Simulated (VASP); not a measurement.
# InSb2As3 (P6mm) in VASP: a series of runs

The runs below take InSb2As3 through relaxation of cell and atoms, with PBE.

All numbers are computed with VASP 6.6.1; they aren't measurements. Logs are shortened: lines on timing, memory, paths and dates and some standing lists are left out, and cuts for length are marked.

## (1) The crystal as given

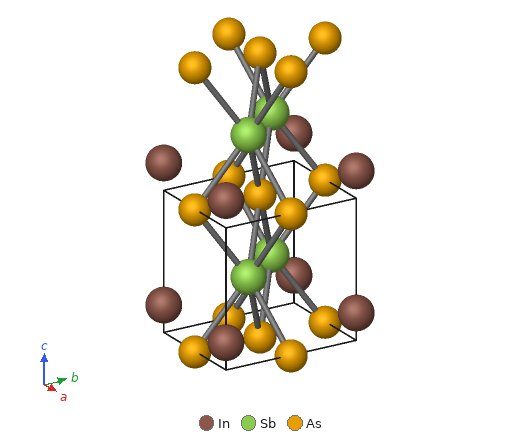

The structure, seen slightly off an axis (indium brown, antimony green, arsenic amber).

The cell was built by a generator and needn't be a form met in nature.

## (2) Relaxation of cell and atoms, PBE

INCAR

```
SYSTEM = InSb2As3
PREC     = Normal         ! precision mode
ENCUT    = 520            ! plane-wave cutoff, eV
EDIFF    = 1E-4           ! SCF threshold, eV
ISMEAR   = 0              ! smearing method
SIGMA    = 0.15           ! smearing width, eV
LREAL    = .False.        ! projectors in reciprocal space
LASPH    = .True.         ! aspherical terms in the spheres
NELM     = 60             ! most SCF steps
ALGO     = Fast           ! electronic algorithm
ISIF     = 3              ! what is computed and relaxed
LWAVE    = .False.        ! write WAVECAR
LCHARG   = .False.        ! write CHGCAR
GGA      = PE             ! functional
IBRION   = 2              ! ionic algorithm
NSW      = 24             ! ionic steps
EDIFFG   = -0.08          ! ionic threshold
KPAR     = 2
```

KPOINTS

```
regular mesh
0
Gamma
  3 3 3
  0 0 0
```

POSCAR

```
InSb2As3
1.0
    6.2959578300      0.0000000000      0.0000000000
   -3.1479789200      5.4524594200      0.0000000000
    0.0000000000      0.0000000000      4.6500786700
In Sb As
1 2 3
Direct
    0.0000000000      0.0000000000      0.1926302600
    0.6666666700      0.3333333300      0.4961477200
    0.3333333300      0.6666666700      0.4961477200
    0.0000000000      0.5000000000      0.9950230700
    0.5000000000      0.0000000000      0.9950230700
    0.5000000000      0.5000000000      0.9950230700
```

Potentials or basis: VASP PAW PBE potentials, release 64 (In_d, Sb, As).

Command:

```console
cat potpaw_PBE.64/In_d/POTCAR potpaw_PBE.64/Sb/POTCAR potpaw_PBE.64/As/POTCAR > POTCAR
mpirun -np 2 vasp_std > vasp.out
```

OUTCAR:

```text
SYSTEM = InSb2As3
   PREC = Normal
   ENCUT = 520
   EDIFF = 1E-4
   ISMEAR = 0
   LREAL = .False.
   LASPH = .True.
   NELM = 60
   ISIF = 3
   GGA = PE
   IBRION = 2
   NSW = 24
   EDIFFG = -0.08

 ion  position               nearest neighbor table
   1  0.000  0.000  0.193-   6 3.28   6 3.28   5 3.28   5 3.28   4 3.28   4 3.28   2 3.90   3 3.90
                             2 3.90   3 3.90   3 3.90   2 3.90
   2  0.667  0.333  0.496-   4 2.95   5 2.95   6 2.95   4 2.96   5 2.96   6 2.96   3 3.63   3 3.63
                             3 3.63   1 3.90   1 3.90   1 3.90
   3  0.333  0.667  0.496-   4 2.95   5 2.95   6 2.95   4 2.96   5 2.96   6 2.96   2 3.63   2 3.63
                             2 3.63   1 3.90   1 3.90   1 3.90
   4  0.000  0.500  0.995-   2 2.95   3 2.95   2 2.96   3 2.96   1 3.28   1 3.28
   5  0.500  0.000  0.995-   2 2.95   3 2.95   2 2.96   3 2.96   1 3.28   1 3.28
   6  0.500  0.500  0.995-   2 2.95   3 2.95   2 2.96   3 2.96   1 3.28   1 3.28

  LATTYP: Found a hexagonal cell.
 ALAT       =     6.2959578300
 C/A-ratio  =     0.7385816099

  Lattice vectors:

 A1 = (   6.2959578300,   0.0000000000,   0.0000000000)
 A2 = (  -3.1479789200,   5.4524594200,   0.0000000000)
 A3 = (   0.0000000000,   0.0000000000,   4.6500786700)

Analysis of symmetry for initial positions (statically):
=====================================================================
 Subroutine PRICEL returns:
 Original cell was already a primitive cell.

 Routine SETGRP: Setting up the symmetry group for a
 hexagonal supercell.

 Subroutine GETGRP returns: Found 12 space group operations
 (whereof 12 operations were pure point group operations)
 out of a pool of 24 trial point group operations.

The static configuration has the point symmetry C_6v.

Analysis of symmetry for dynamics (positions and initial velocities):
=====================================================================
 Subroutine PRICEL returns:
 Original cell was already a primitive cell.

 Routine SETGRP: Setting up the symmetry group for a
 hexagonal supercell.

 Subroutine GETGRP returns: Found 12 space group operations
 (whereof 12 operations were pure point group operations)
 out of a pool of 24 trial point group operations.

The dynamic configuration has the point symmetry C_6v.

 Subroutine INISYM returns: Found 12 space group operations
 (whereof 12 operations are pure point group operations),
 and found     1 'primitive' translations

----------------------------------------------------------------------------------------

                                     Primitive cell

  volume of cell :     159.6300

  direct lattice vectors                    reciprocal lattice vectors
[... 99 lines left out ...]
  Thomas-Fermi vector in A             =   2.147844
   LORBIT       =      0    0 simple, 1 ext, 2 COOP (PROOUT), +10 PAW based schemes
   GGA     = PE    functional components
   LHFCALC =     F    Hartree Fock is set to
   AEXX    =    0.0000 exact exchange contribution
   IVDW    =     0    specifies the selected vdW correction
   LEPSILON=     F    determine dielectric tensor
   LRPA    =     F    only Hartree local field effects (RPA)
 conjugate gradient relaxation of ions
 non-spin polarized calculation
 RMM-DIIS sequential band-by-band and
 Gauss-broadening in eV      SIGMA  =   0.15
  energy-cutoff  :      520.00
  volume of cell :      159.63
 maximum number of plane-waves:      4310
   NGX = 23   NGY = 23   NGZ = 17

--------------------------------------- Ionic step        1  -------------------------------------------

 number of electron      38.0000027 magnetization

 Free energy of the ion-electron system (eV)
  ---------------------------------------------------
  entropy T*S    EENTRO =        -0.07775846
  ext. energy  EPLUGINS =         0.00000000
  ---------------------------------------------------
  free energy    TOTEN  =       -22.37677361 eV

  energy without entropy =      -22.29901516  energy(sigma->0) =      -22.33789438

------------------------ aborting loop because EDIFF is reached ----------------------------------------

  FORCE on cell =-STRESS in cart. coord.  units (eV):
  Direction    XX          YY          ZZ          XY          YZ          ZX
  --------------------------------------------------------------------------------------
  -------------------------------------------------------------------------------------
  Total        2.8921834      2.8921833     -3.7873256     -0.0000000     -0.0000000      0.0000000
  in kB       29.0283166     29.0283166    -38.0126965     -0.0000000     -0.0000000      0.0000000
  external PRESSURE =       6.6813122 kB  Pullay stress =       0.0000000 kB
[... 101 lines left out ...]
  FREE ENERGIE OF THE ION-ELECTRON SYSTEM (eV)
  ---------------------------------------------------
  free  energy   TOTEN  =       -22.9780138833 eV

  energy  without entropy=      -22.9329390687  energy(sigma->0) =      -22.95547648

 E-fermi :   4.9544     XC(G=0):  -9.2786

 val. band max:        4.9006510690   @ k =   0.0000   0.0000   0.0000
 cond. band min:       5.0544734428   @ k =   0.0000   0.0000   0.0000
 fundamental gap:      0.1538223738
 Fermi energy:         4.9543831038

 k-point     1 :       0.0000    0.0000    0.0000
  band No.  band energies     occupation
      1      -9.3210      2.00000
      2      -9.2683      2.00000
      3      -9.2682      2.00000
      4      -9.2304      2.00000
      5      -9.2303      2.00000
      6      -8.1798      2.00000
[... 145 lines left out ...]
     22       6.9154      0.00000
     23       7.5622      0.00000

[... ionic steps 4 to 15 ...]

--------------------------------------- Ionic step       16  -------------------------------------------

 number of electron      37.9999972 magnetization

------------------------ aborting loop because EDIFF is reached ----------------------------------------
[... 75 lines left out ...]
--------------------------------------- Ionic step       18  -------------------------------------------

 number of electron      37.9999979 magnetization

 Free energy of the ion-electron system (eV)
  ---------------------------------------------------
  entropy T*S    EENTRO =        -0.03843412
  ext. energy  EPLUGINS =         0.00000000
  ---------------------------------------------------
  free energy    TOTEN  =       -23.26549552 eV

  energy without entropy =      -23.22706141  energy(sigma->0) =      -23.24627847

 E-fermi :   4.2310     XC(G=0):  -8.8122

 val. band max:        4.2301344126   @ k =   0.3333  -0.0000   0.3333
 cond. band min:       4.6237189946   @ k =   0.3333  -0.0000   0.0000
 fundamental gap:      0.3935845820
 Fermi energy:         4.2310414923

 k-point     1 :       0.0000    0.0000    0.0000
  band No.  band energies     occupation
      1     -10.2539      2.00000
      2     -10.2094      2.00000
      3     -10.2094      2.00000
      4     -10.1468      2.00000
      5     -10.1468      2.00000
      6      -8.7037      2.00000
[... 178 lines left out ...]
  FREE ENERGIE OF THE ION-ELECTRON SYSTEM (eV)
  ---------------------------------------------------
  free  energy   TOTEN  =       -23.2654955240 eV

  energy  without entropy=      -23.2270614065  energy(sigma->0) =      -23.24627847

 reached required accuracy - stopping structural energy minimisation
```

OSZICAR:

```text
N       E                     dE             d eps       ncg     rms          rms(c)
DAV:   1     0.275102843765E+03    0.27510E+03   -0.15366E+04   276   0.155E+03
DAV:   2     0.100459384158E+02   -0.26506E+03   -0.26005E+03   304   0.336E+02
DAV:   3    -0.212925317977E+02   -0.31338E+02   -0.30885E+02   362   0.111E+02
DAV:   4    -0.226255295004E+02   -0.13330E+01   -0.13270E+01   333   0.231E+01
[... 136 lines left out ...]
       N       E                     dE             d eps       ncg     rms          rms(c)
DAV:   1    -0.232675505699E+02   -0.31508E-02   -0.13398E-01   388   0.256E+00    0.249E-01
RMM:   2    -0.232658572831E+02    0.16933E-02   -0.39708E-03   282   0.579E-01    0.110E-01
RMM:   3    -0.232654629445E+02    0.39434E-03   -0.17000E-03   287   0.330E-01    0.243E-02
RMM:   4    -0.232654955240E+02   -0.32579E-04   -0.48697E-04   197   0.165E-01
  18 F= -.23265496E+02 E0= -.23246278E+02  d E =-.115820E-02
```

CONTCAR:

```text
InSb2As3
   1.00000000000000
     7.0312105545725982   -0.0000000006997945   -0.0000000000000000
    -3.5156052834762463    6.0892069573362466    0.0000000000000001
    -0.0000000000000000   -0.0000000000000000    4.3599570779449088
  In              Sb              As
     1     2     3
Direct
     0.0000000000000000    0.0000000000000000    0.1372403455520262
     0.6666666699999979    0.3333333300000021    0.5693124593169406
     0.3333333300000021    0.6666666699999979    0.5693124593169406
     0.0000000000000000    0.5000000000000000    0.9647098819380353
     0.5000000000000000    0.0000000000000000    0.9647098819380353
     0.5000000000000000    0.5000000000000000    0.9647098819380353

  0.00000000E+00  0.00000000E+00  0.00000000E+00
  0.00000000E+00  0.00000000E+00  0.00000000E+00
  0.00000000E+00  0.00000000E+00  0.00000000E+00
  0.00000000E+00  0.00000000E+00  0.00000000E+00
  0.00000000E+00  0.00000000E+00  0.00000000E+00
  0.00000000E+00  0.00000000E+00  0.00000000E+00
```

Wall time 56 s (2 MPI ranks of Intel Xeon 6975P-C (Granite Rapids), shared host); peak memory 0.2 GiB.

What came out:

| Item | Value |
| --- | --- |
| Free energy | -23.2655 eV |
| Relaxed volume | 31.11 Å³/atom |
| Relaxed cell | a = 7.031 Å, b = 7.031 Å, c = 4.360 Å, α = 90.00°, β = 90.00°, γ = 120.00° |
| Space group after relaxing | P6mm (No. 183) |
| Energy gained by relaxing | 148.1 meV/atom |
| Ionic steps | 18 |
| Pressure after relaxing | -0.1 GPa |
| Largest force after relaxing | 0.067 eV/Å |
| Band gap on the k mesh | none (metal or under the smearing width) |

Forces in eV/Å, atoms in the order of the input:
```
In   0.000  0.000 -0.067
Sb   0.000  0.000  0.009
Sb   0.000  0.000  0.009
As   0.000  0.000  0.016
As   0.000  0.000  0.016
As   0.000  0.000  0.016
```

Stress tensor (GPa, compression positive):
```
-0.17  0.00  0.00
 0.00 -0.17  0.00
 0.00  0.00 -0.07
```

The path:
| step | energy change (eV) | largest force (eV/Å) | pressure (GPa) | volume (Å³) |
| --- | --- | --- | --- | --- |
| 1 | 0.0000 | 0.1765 | 0.67 | 159.63 |
| 2 | -0.2531 | 0.1655 | 0.22 | 162.05 |
| 3 | -0.6012 | 0.2786 | 0.17 | 167.48 |
| 4 | -0.6109 | 0.1881 | -0.04 | 166.76 |
| 5 | -0.6114 | 0.2019 | 0.10 | 166.92 |
| 6 | -0.6224 | 0.2733 | -0.10 | 167.67 |
| 7 | -0.6731 | 0.4860 | -0.40 | 169.93 |
| 8 | -0.8035 | 0.4154 | 0.03 | 174.51 |
| 9 | -0.7529 | 1.1154 | 2.43 | 183.91 |
| 10 | -0.8593 | 0.1514 | 1.22 | 177.72 |
| 11 | -0.8526 | 0.4147 | 1.42 | 180.33 |
| 12 | -0.8625 | 0.1442 | 0.68 | 178.96 |
| 13 | -0.8701 | 0.1721 | 0.83 | 180.53 |
| 14 | -0.8815 | 0.2028 | 0.44 | 185.30 |
| 15 | -0.8818 | 0.2078 | 0.28 | 186.68 |
| 16 | -0.8868 | 0.1371 | 0.02 | 187.02 |
| 17 | -0.8876 | 0.1393 | -0.21 | 187.21 |
| 18 | -0.8887 | 0.0667 | -0.14 | 186.67 |

Final structure:
```
CELL_PARAMETERS angstrom
7.03121 0.00000 0.00000
-3.51561 6.08921 0.00000
0.00000 0.00000 4.35996
ATOMIC_POSITIONS crystal
In 0.00000 0.00000 0.13724
Sb 0.66667 0.33333 0.56931
Sb 0.33333 0.66667 0.56931
As 0.00000 0.50000 0.96471
As 0.50000 0.00000 0.96471
As 0.50000 0.50000 0.96471
```

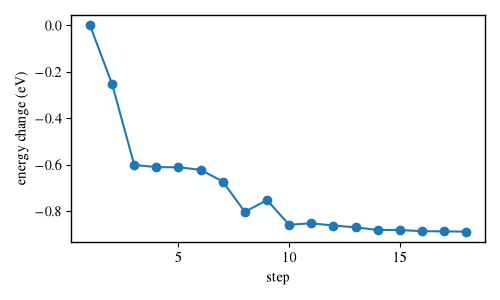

Energy along the run.

Caveat: the k mesh is coarse (spacing up to 0.45 Å⁻¹), so the values aren't converged; the volume moved by over 15 % within the run, which can make the end points rough. PBE usually gives volumes a little too large and moduli too small.

## (3) Relaxation of cell and atoms, PBE

This run uses another cell than the one above, of 32.59 Å³/atom, from an earlier calculation that isn't shown.

INCAR is that of step 2.

KPOINTS

```
regular mesh
0
Gamma
  4 4 1
  0 0 0
```

POSCAR

```
InSb2As3
1.0
    3.7457384200      0.0000000000      0.0000000000
    0.0000000000      3.7457384200      0.0000000000
    0.0000000000      0.0000000000     13.9386402300
In Sb As
1 2 3
Direct
    0.0000000000      0.0000000000      0.0000000000
    0.5000000000      0.5000000000      0.8681410000
    0.5000000000      0.5000000000      0.1318590000
    0.0000000000      0.0000000000      0.6647679800
    0.0000000000      0.0000000000      0.3352320200
    0.5000000000      0.5000000000      0.5000000000
```

Potentials or basis: VASP PAW PBE potentials, release 64 (In_d, Sb, As).

Command:

```console
cat potpaw_PBE.64/In_d/POTCAR potpaw_PBE.64/Sb/POTCAR potpaw_PBE.64/As/POTCAR > POTCAR
mpirun -np 2 vasp_std > vasp.out
```

It took 92 s on 2 MPI ranks of Intel Xeon 6975P-C (Granite Rapids), shared host; peak memory 0.22 GiB.

It converged, with:

```yaml
Free_energy: -23.1102 eV
Relaxed_volume: 23.63 Å³/atom
Relaxed_cell: a = 3.560 Å, b = 3.560 Å, c = 11.190 Å, α = 90.00°, β = 90.00°, γ = 90.00°
Space_group_after_relaxing: P4/mmm (No. 123)
Energy_gained_by_relaxing: 580.8 meV/atom
Ionic_steps: 24
Pressure_after_relaxing: -0.1 GPa
Largest_force_after_relaxing: 0.062 eV/Å
```

Forces on the atoms (eV/Å):
```
In   0.000  0.000  0.000
Sb   0.000  0.000  0.062
Sb   0.000  0.000 -0.062
As   0.000  0.000  0.046
As   0.000  0.000 -0.046
As   0.000  0.000  0.000
```

Stress tensor (GPa, compression positive):
```
 0.00  0.00  0.00
 0.00  0.00  0.00
 0.00  0.00 -0.34
```

Step by step:
| step | energy change (eV) | largest force (eV/Å) | pressure (GPa) | volume (Å³) |
| --- | --- | --- | --- | --- |
| 1 | 0.0000 | 0.7612 | -8.01 | 195.57 |
| 2 | -1.4980 | 1.9763 | -0.99 | 152.96 |
| 3 | -1.4950 | 2.2909 | 1.92 | 147.23 |
| 4 | -1.5044 | 2.1748 | 0.77 | 149.29 |
| 5 | -1.9888 | 1.9335 | 1.86 | 144.10 |
| 6 | -2.7460 | 0.8060 | 7.91 | 129.05 |
| 7 | -3.1535 | 0.6163 | 3.88 | 134.86 |
| 8 | -3.3814 | 0.1598 | -1.20 | 144.24 |
| 9 | -3.3816 | 0.1903 | -0.59 | 143.55 |
| 10 | -3.3818 | 0.1739 | -0.73 | 143.84 |
| 11 | -3.3893 | 0.1512 | -0.67 | 143.35 |
| 12 | -3.4000 | 0.3819 | -0.29 | 141.85 |
| 13 | -3.4132 | 0.4253 | 0.17 | 140.70 |
| 14 | -3.4308 | 0.3831 | 1.93 | 137.26 |
| 15 | -3.4315 | 0.4415 | 1.22 | 138.35 |
| 16 | -3.4323 | 0.4183 | 1.42 | 137.92 |
| 17 | -3.4387 | 0.3733 | 1.49 | 137.96 |
| 18 | -3.4503 | 0.2493 | 1.54 | 138.09 |
| 19 | -3.4515 | 0.2681 | 1.64 | 138.14 |
| 20 | -3.4640 | 0.2241 | 1.25 | 139.24 |
| 21 | -3.4790 | 0.1156 | -0.44 | 142.57 |
| 22 | -3.4790 | 0.1245 | -0.31 | 142.30 |
| 23 | -3.4814 | 0.1088 | -0.25 | 142.17 |
| 24 | -3.4848 | 0.0620 | -0.11 | 141.79 |

Final structure:
```yaml
crystal:
  lattice:
    - [3.55967, 0.00000, 0.00000]
    - [0.00000, 3.55967, 0.00000]
    - [0.00000, 0.00000, 11.18965]
  atoms:
    - { symbol: In, position: [0.00000, 0.00000, 0.00000] }
    - { symbol: Sb, position: [0.50000, 0.50000, 0.80127] }
    - { symbol: Sb, position: [0.50000, 0.50000, 0.19873] }
    - { symbol: As, position: [0.00000, 0.00000, 0.65158] }
    - { symbol: As, position: [0.00000, 0.00000, 0.34842] }
    - { symbol: As, position: [0.50000, 0.50000, 0.50000] }
```

Levels at points of the mesh, in eV from the Fermi level:
```
           k point  band 15  band 16  band 17  band 18  band 19  band 20  band 21  band 22  band 23
(0.00, 0.00, 0.00)    -1.57    -0.91    -0.91    -0.61     0.77     0.77     2.21     2.98     3.32
(0.50, 0.00, 0.00)    -4.01    -0.01     0.33     0.39     0.60     0.87     0.90     1.13     2.39
(0.50, 0.50, 0.00)    -3.32    -3.32    -3.30    -2.23    -1.78    -0.97    -0.74    -0.24    -0.24
```

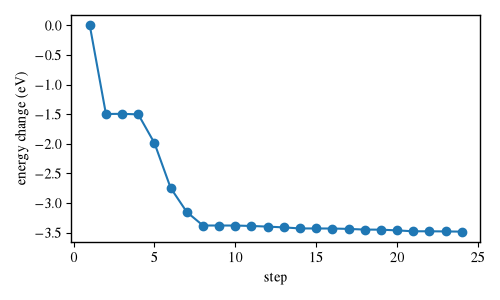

Energy along the run.

Caveat: the k mesh is coarse (spacing up to 0.45 Å⁻¹), so the values aren't converged; the volume moved by over 15 % within the run, which can make the end points rough; the bands computed are all filled at some k points, so no gap is given. The run has no spin-orbit coupling, so splittings on Sb are missing.

(Continued in part 2 of 2.)

The «fundamental gap» in VASP's log is the distance between the sampled levels on either side of the Fermi energy, which even a metal has on a finite mesh.

Refining the calculation:

The output of one of the VASP runs behind these results (InSb2As3, PBE, 4×4×1 mesh) holds a warning:

```
Your highest band is occupied at some k-points! Unless you are
performing a calculation for an insulator or semiconductor, without
unoccupied bands, you have included TOO FEW BANDS!! Please increase
the parameter NBANDS in file INCAR to ensure that the highest band
is unoccupied at all k-points. It is always recommended to include
a few unoccupied bands to accelerate the convergence of
molecular-dynamics runs (even for insulators or semiconductors),
since the presence of unoccupied bands improves wavefunction
prediction and helps to suppress 'band-crossings'.
```

With 23 bands the highest one wasn't always empty. A run without an empty band can't tell whether further states should be occupied, and if they should, its results are off.

The run was repeated with this line in the INCAR, all else as before:

```
NBANDS = 33
```

The warning no longer appears.

|  | first run | second run |
| --- | --- | --- |
| energy per atom, σ → 0 (eV) | -3.8506 | -3.8517 |
| relaxed volume per atom (Å³) | 23.63 | 23.46 |
| relaxed length of the first cell vector (Å) | 3.560 | 3.565 |
| relaxed length of the third cell vector (Å) | 11.190 | 11.074 |

The relaxed cell differs a little between the runs, which may also reflect where each relaxation stopped.

Both runs used VASP 6.6.1, the later one in a build with local bug fixes that don't change this comparison. The second took 184 s on one core of an Intel Xeon 6975P-C, on a shared host.
